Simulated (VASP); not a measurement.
**Geometry relaxation, with input and output: CaO (part 3 of 4)**

Continued. System: CaO (slab, 10 atoms in the cell). Method: Kohn-Sham DFT of a periodic cell, PBE, VASP PAW PBE potentials, recommended, no spin polarisation (VASP 6.6.1); cutoff 520 eV, 8×5×1 k-mesh, Gaussian smearing of 0.03 eV. 

Geometry of the input (Å; fractional positions):
```
3.4209  0.0000  0.0000
0.0000  4.8379  0.0000
0.0000  0.0000  11.8418
Ca 0.0000  0.0000  0.2111
Ca 0.5000  0.5000  0.3556
Ca 0.0000  0.0000  0.5000
Ca 0.5000  0.5000  0.6444
Ca 0.0000  0.0000  0.7889
O  0.0000  0.5000  0.2111
O  0.5000  0.0000  0.3556
O  0.0000  0.5000  0.5000
O  0.5000  0.0000  0.6444
O  0.0000  0.5000  0.7889
```

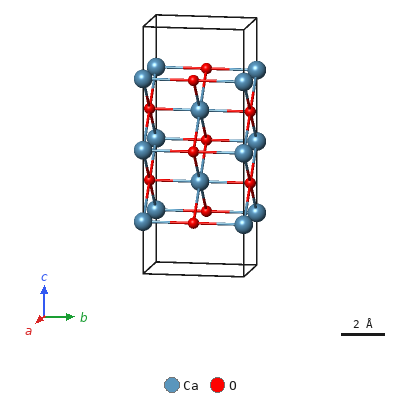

Fig. 1: The input geometry (ball-and-stick view of the cell of the calculation, seen slightly off an axis).

**Parts of OUTCAR, continued**
```
 -----------------------------------------------------------------------------
  energy-cutoff  :      520.00
  volume of cell :      195.98
      direct lattice vectors                 reciprocal lattice vectors
     3.420926020  0.000000000  0.000000000     0.292318511  0.000000000  0.000000000
     0.000000000  4.837920000  0.000000000     0.000000000  0.206700400  0.000000000
     0.000000000  0.000000000 11.841810750     0.000000000  0.000000000  0.084446545

 POSITION                                       TOTAL-FORCE (eV/Angst)
 -----------------------------------------------------------------------------------
      0.00000      0.00000      2.58963        -0.000000      0.000000      0.081099
      1.71046      2.41896      4.10364         0.000000      0.000000      0.271069
      0.00000      0.00000      5.92096        -0.000000      0.000000      0.000000
      1.71046      2.41896      7.73827        -0.000000      0.000000     -0.271069
      0.00000      0.00000      9.25218        -0.000000      0.000000     -0.081099
      0.00000      2.41896      2.58447        -0.000000      0.000000      0.111796
      1.71046      0.00000      4.13199        -0.000000      0.000000     -0.137379
      0.00000      2.41896      5.92096        -0.000000      0.000000      0.000000
      1.71046      0.00000      7.70992        -0.000000     -0.000000      0.137379
      0.00000      2.41896      9.25734        -0.000000      0.000000     -0.111796
 -----------------------------------------------------------------------------------
    total drift:                                0.000000      0.000000     -0.490630

  FREE ENERGIE OF THE ION-ELECTRON SYSTEM (eV)
  ---------------------------------------------------
  free  energy   TOTEN  =       -60.8481675525 eV

  energy  without entropy=      -60.8481675525  energy(sigma->0) =      -60.84816755

[... ionic steps 4 to 10 ...]

--------------------------------------- Ionic step       11  -------------------------------------------

 number of electron      79.9999973 magnetization

------------------------ aborting loop because EDIFF is reached ----------------------------------------

  FORCE on cell =-STRESS in cart. coord.  units (eV):
  Direction    XX          YY          ZZ          XY          YZ          ZX
  --------------------------------------------------------------------------------------
  -------------------------------------------------------------------------------------
  Total        4.9164274     -8.5976673      0.7062188     -0.0000000      0.0000000      0.0000000
  in kB       40.1920103    -70.2863087      5.7733695     -0.0000000      0.0000000      0.0000000
  external PRESSURE =      -8.1069763 kB  Pullay stress =       0.0000000 kB

 VOLUME and BASIS-vectors are now :
 -----------------------------------------------------------------------------
  energy-cutoff  :      520.00
  volume of cell :      195.98
      direct lattice vectors                 reciprocal lattice vectors
     3.420926020  0.000000000  0.000000000     0.292318511  0.000000000  0.000000000
     0.000000000  4.837920000  0.000000000     0.000000000  0.206700400  0.000000000
     0.000000000  0.000000000 11.841810750     0.000000000  0.000000000  0.084446545

 POSITION                                       TOTAL-FORCE (eV/Angst)
 -----------------------------------------------------------------------------------
      0.00000      0.00000      2.62018        -0.000000      0.000000      0.007509
      1.71046      2.41896      4.15469        -0.000000      0.000000     -0.032958
      0.00000      0.00000      5.92096        -0.000000      0.000000      0.000000
      1.71046      2.41896      7.68722        -0.000000      0.000000      0.032958
      0.00000      0.00000      9.22163        -0.000000      0.000000     -0.007509
      0.00000      2.41896      2.64053         0.000000     -0.000000      0.007185
      1.71046      0.00000      4.14594        -0.000000     -0.000000      0.010367
      0.00000      2.41896      5.92096        -0.000000      0.000000      0.000000
      1.71046      0.00000      7.69597        -0.000000      0.000000     -0.010367
      0.00000      2.41896      9.20128        -0.000000      0.000000     -0.007185
 -----------------------------------------------------------------------------------
    total drift:                                0.000000      0.000000     -0.491825

  FREE ENERGIE OF THE ION-ELECTRON SYSTEM (eV)
  ---------------------------------------------------
  free  energy   TOTEN  =       -60.8683118676 eV

  energy  without entropy=      -60.8683118676  energy(sigma->0) =      -60.86831187

--------------------------------------- Ionic step       12  -------------------------------------------

 number of electron      79.9999972 magnetization

------------------------ aborting loop because EDIFF is reached ----------------------------------------

  FORCE on cell =-STRESS in cart. coord.  units (eV):
  Direction    XX          YY          ZZ          XY          YZ          ZX
  --------------------------------------------------------------------------------------
  -------------------------------------------------------------------------------------
  Total        4.9682929     -8.5670760      0.7550264     -0.0000000      0.0000000      0.0000000
  in kB       40.6160129    -70.0362237      6.1723739     -0.0000000      0.0000000      0.0000000
  external PRESSURE =      -7.7492790 kB  Pullay stress =       0.0000000 kB

 VOLUME and BASIS-vectors are now :
 -----------------------------------------------------------------------------
  energy-cutoff  :      520.00
  volume of cell :      195.98
      direct lattice vectors                 reciprocal lattice vectors
     3.420926020  0.000000000  0.000000000     0.292318511  0.000000000  0.000000000
     0.000000000  4.837920000  0.000000000     0.000000000  0.206700400  0.000000000
     0.000000000  0.000000000 11.841810750     0.000000000  0.000000000  0.084446545

 POSITION                                       TOTAL-FORCE (eV/Angst)
 -----------------------------------------------------------------------------------
      0.00000      0.00000      2.62158         0.000000      0.000000      0.011106
      1.71046      2.41896      4.15119         0.000000      0.000000      0.023149
      3.42093      0.00000      5.92096         0.000000      0.000000      0.000000
      1.71046      2.41896      7.69072         0.000000      0.000000     -0.023149
      3.42093      0.00000      9.22023         0.000000      0.000000     -0.011106
      0.00000      2.41896      2.64164        -0.000000     -0.000000     -0.018101
      1.71046      0.00000      4.14765         0.000000      0.000000     -0.017321
      3.42093      2.41896      5.92096         0.000000      0.000000      0.000000
      1.71046      0.00000      7.69427         0.000000      0.000000      0.017321
      3.42093      2.41896      9.20017         0.000000     -0.000000      0.018101
 -----------------------------------------------------------------------------------
    total drift:                                0.000000      0.000000     -0.491998

  FREE ENERGIE OF THE ION-ELECTRON SYSTEM (eV)
  ---------------------------------------------------
  free  energy   TOTEN  =       -60.8683458601 eV

  energy  without entropy=      -60.8683458601  energy(sigma->0) =      -60.86834586

--------------------------------------- Ionic step       13  -------------------------------------------

 number of electron      79.9999972 magnetization

 dipolmoment           0.000000      0.000000     -0.001933 electrons x Angstroem

 Free energy of the ion-electron system (eV)
  ---------------------------------------------------
  ext. energy  EPLUGINS =         0.00000000
  ---------------------------------------------------
  free energy    TOTEN  =       -60.86839701 eV

  energy without entropy =      -60.86839701  energy(sigma->0) =      -60.86839701

 E-fermi :   1.3982     XC(G=0):  -8.2932

 val. band max:        1.1767254164   @ k =   0.0000   0.0000   0.0000
 cond. band min:       2.6415575827   @ k =   0.0000   0.0000   0.0000
 fundamental gap:      1.4648321662
 Fermi energy:         1.3981882124

 k-point     1 :       0.0000    0.0000    0.0000
  band No.  band energies     occupation
      1     -38.3144      2.00000
      2     -38.2941      2.00000
      3     -37.7287      2.00000
      4     -36.5264      2.00000
      5     -36.5095      2.00000
      6     -19.7287      2.00000
      7     -19.6421      2.00000
      8     -19.3274      2.00000
      9     -19.3069      2.00000
     10     -19.2025      2.00000
     11     -19.1821      2.00000
     12     -18.9072      2.00000
     13     -18.7774      2.00000
     14     -18.6912      2.00000
     15     -17.9837      2.00000
     16     -17.7352      2.00000
     17     -17.7120      2.00000
     18     -17.7062      2.00000
     19     -17.4426      2.00000
     20     -17.4211      2.00000
     21     -15.2474      2.00000
     22     -14.9522      2.00000
     23     -14.3497      2.00000
     24     -13.6037      2.00000
     25     -13.4712      2.00000
     26      -1.8829      2.00000
     27      -1.1947      2.00000
     28      -1.0945      2.00000
     29      -0.9672      2.00000
     30      -0.8681      2.00000
     31      -0.7681      2.00000
     32      -0.6928      2.00000
     33       0.0706      2.00000
     34       0.0893      2.00000
     35       0.1517      2.00000
     36       0.5830      2.00000
     37       0.6413      2.00000
     38       0.8808      2.00000
     39       0.9615      2.00000
     40       1.1767      2.00000
     41       2.6416      0.00000
     42       4.2170      0.00000
     43       4.6402      0.00000
     44       5.6449      0.00000
     45       5.9755      0.00000
     46       6.1159      0.00000
     47       6.2344      0.00000
     48       6.5365      0.00000

 k-point     2 :       0.1250    0.0000    0.0000
  band No.  band energies     occupation
      1     -38.3098      2.00000
      2     -38.2895      2.00000
      3     -37.7242      2.00000
      4     -36.5218      2.00000
      5     -36.5049      2.00000
      6     -19.7118      2.00000
      7     -19.6352      2.00000
      8     -19.3862      2.00000
      9     -19.3656      2.00000
     10     -19.1943      2.00000
     11     -19.1739      2.00000
     12     -18.8910      2.00000
     13     -18.7689      2.00000
     14     -18.7584      2.00000
     15     -17.9348      2.00000
     16     -17.7337      2.00000
     17     -17.7140      2.00000
     18     -17.7009      2.00000
     19     -17.5549      2.00000
     20     -17.4816      2.00000
     21     -15.1873      2.00000
     22     -14.9737      2.00000
     23     -14.2683      2.00000
     24     -13.5804      2.00000
     25     -13.5099      2.00000
     26      -1.7806      2.00000
     27      -1.2415      2.00000
     28      -1.1044      2.00000
     29      -0.9441      2.00000
     30      -0.9417      2.00000
     31      -0.8325      2.00000
     32      -0.5589      2.00000
     33      -0.0494      2.00000
     34       0.1038      2.00000
     35       0.3299      2.00000
     36       0.5769      2.00000
     37       0.5917      2.00000
     38       0.6184      2.00000
     39       0.9104      2.00000
     40       1.1484      2.00000
     41       2.9076      0.00000
     42       4.5117      0.00000
     43       4.6862      0.00000
     44       5.6158      0.00000
     45       5.7922      0.00000
     46       5.7956      0.00000
     47       6.1403      0.00000
     48       6.4280      0.00000

 k-point     3 :       0.2500    0.0000    0.0000
  band No.  band energies     occupation
      1     -38.2988      2.00000
      2     -38.2785      2.00000
      3     -37.7135      2.00000
      4     -36.5107      2.00000
      5     -36.4938      2.00000
      6     -19.6908      2.00000
      7     -19.6514      2.00000
      8     -19.4969      2.00000
      9     -19.4744      2.00000
     10     -19.1743      2.00000
     11     -19.1541      2.00000
     12     -18.9096      2.00000
     13     -18.8521      2.00000
     14     -18.7479      2.00000
     15     -17.8132      2.00000
     16     -17.8029      2.00000
     17     -17.7558      2.00000
     18     -17.7316      2.00000
     19     -17.7179      2.00000
     20     -17.5453      2.00000
     21     -15.0585      2.00000
     22     -15.0313      2.00000
     23     -14.1664      2.00000
     24     -13.5461      2.00000
     25     -13.5243      2.00000
     26      -1.6211      2.00000
     27      -1.3458      2.00000
     28      -1.2231      2.00000
     29      -1.0871      2.00000
     30      -0.8757      2.00000
     31      -0.7355      2.00000
     32      -0.3468      2.00000
     33      -0.2562      2.00000
     34       0.1509      2.00000
     35       0.2967      2.00000
     36       0.4119      2.00000
     37       0.5689      2.00000
     38       0.6060      2.00000
     39       0.7844      2.00000
     40       1.0413      2.00000
     41       3.4424      0.00000
     42       4.9121      0.00000
     43       4.9485      0.00000
     44       5.0979      0.00000
     45       5.3735      0.00000
     46       5.4750      0.00000
     47       6.2217      0.00000
     48       6.3351      0.00000

 k-point     4 :       0.3750    0.0000    0.0000
  band No.  band energies     occupation
      1     -38.2877      2.00000
      2     -38.2674      2.00000
      3     -37.7026      2.00000
      4     -36.4995      2.00000
      5     -36.4827      2.00000
      6     -19.7586      2.00000
      7     -19.7341      2.00000
      8     -19.5295      2.00000
      9     -19.4916      2.00000
     10     -19.1543      2.00000
     11     -19.1341      2.00000
     12     -19.0503      2.00000
     13     -18.8122      2.00000
     14     -18.7259      2.00000
     15     -18.0215      2.00000
     16     -17.8864      2.00000
     17     -17.7340      2.00000
     18     -17.7180      2.00000
     19     -17.6828      2.00000
     20     -17.5214      2.00000
     21     -15.1027      2.00000
     22     -14.9429      2.00000
     23     -14.2172      2.00000
     24     -13.4969      2.00000
     25     -13.4467      2.00000
     26      -1.7292      2.00000
     27      -1.3806      2.00000
     28      -1.2287      2.00000
     29      -1.1417      2.00000
     30      -0.7766      2.00000
     31      -0.6143      2.00000
     32      -0.5993      2.00000
     33      -0.1907      2.00000
     34       0.0854      2.00000
     35       0.3405      2.00000
     36       0.3971      2.00000
     37       0.5663      2.00000
     38       0.6157      2.00000
     39       0.8141      2.00000
     40       0.8328      2.00000
     41       4.0857      0.00000
     42       4.5840      0.00000
     43       4.6216      0.00000
     44       5.2998      0.00000
     45       5.4249      0.00000
     46       5.4698      0.00000
     47       5.6234      0.00000
     48       6.5469      0.00000
```

(Continued in part 4 of 4.)

Run time: the PBE relaxation behind this (10 atoms in its input) took 4 min of wall time on 4 MPI ranks of Intel Xeon Platinum 8488C (Sapphire Rapids). Command: `mpirun -np 4 vasp_std > vasp.out`. The host was shared, so the time is rough.

A second look at the settings:

There is a warning in the output of the VASP run above:

```
The minimum charge density times volume of the cell along the axis
of the dipole correction is larger 1E-1, which could mean that your
workfunction is not accurate as there is no field free region in
your cell. Please consider either increasing the size of your cell
along the dipole correction (vacuum dimension) or perhaps
increasing the precision of your calculation.
```

The vacuum is too thin. The density hasn't died away where the dipole correction puts its step in the potential, so the correction isn't reliable.

The run was repeated with 8 Å more vacuum around the slab, and nothing else changed.

The warning no longer appears.

|  | first run | second run |
| --- | --- | --- |
| dipole moment along the normal (e·Å) | -0.002 | -0.002 |
| gap on the k mesh (eV) | 1.46 | 1.97 |
| energy per atom, σ → 0 (eV) | -6.0868 | -6.0931 |

With the change the gap rises by 0.51 eV and the energy per atom falls by 0.0063 eV. As far as this setting goes, the second run's values are the better ones. The other settings are as before, and weren't tested.

Both runs used VASP 6.6.1, the later one in a build with local bug fixes that don't change this comparison. The second took 47 min on one core of an Intel Xeon Platinum 8375C, on a shared host.
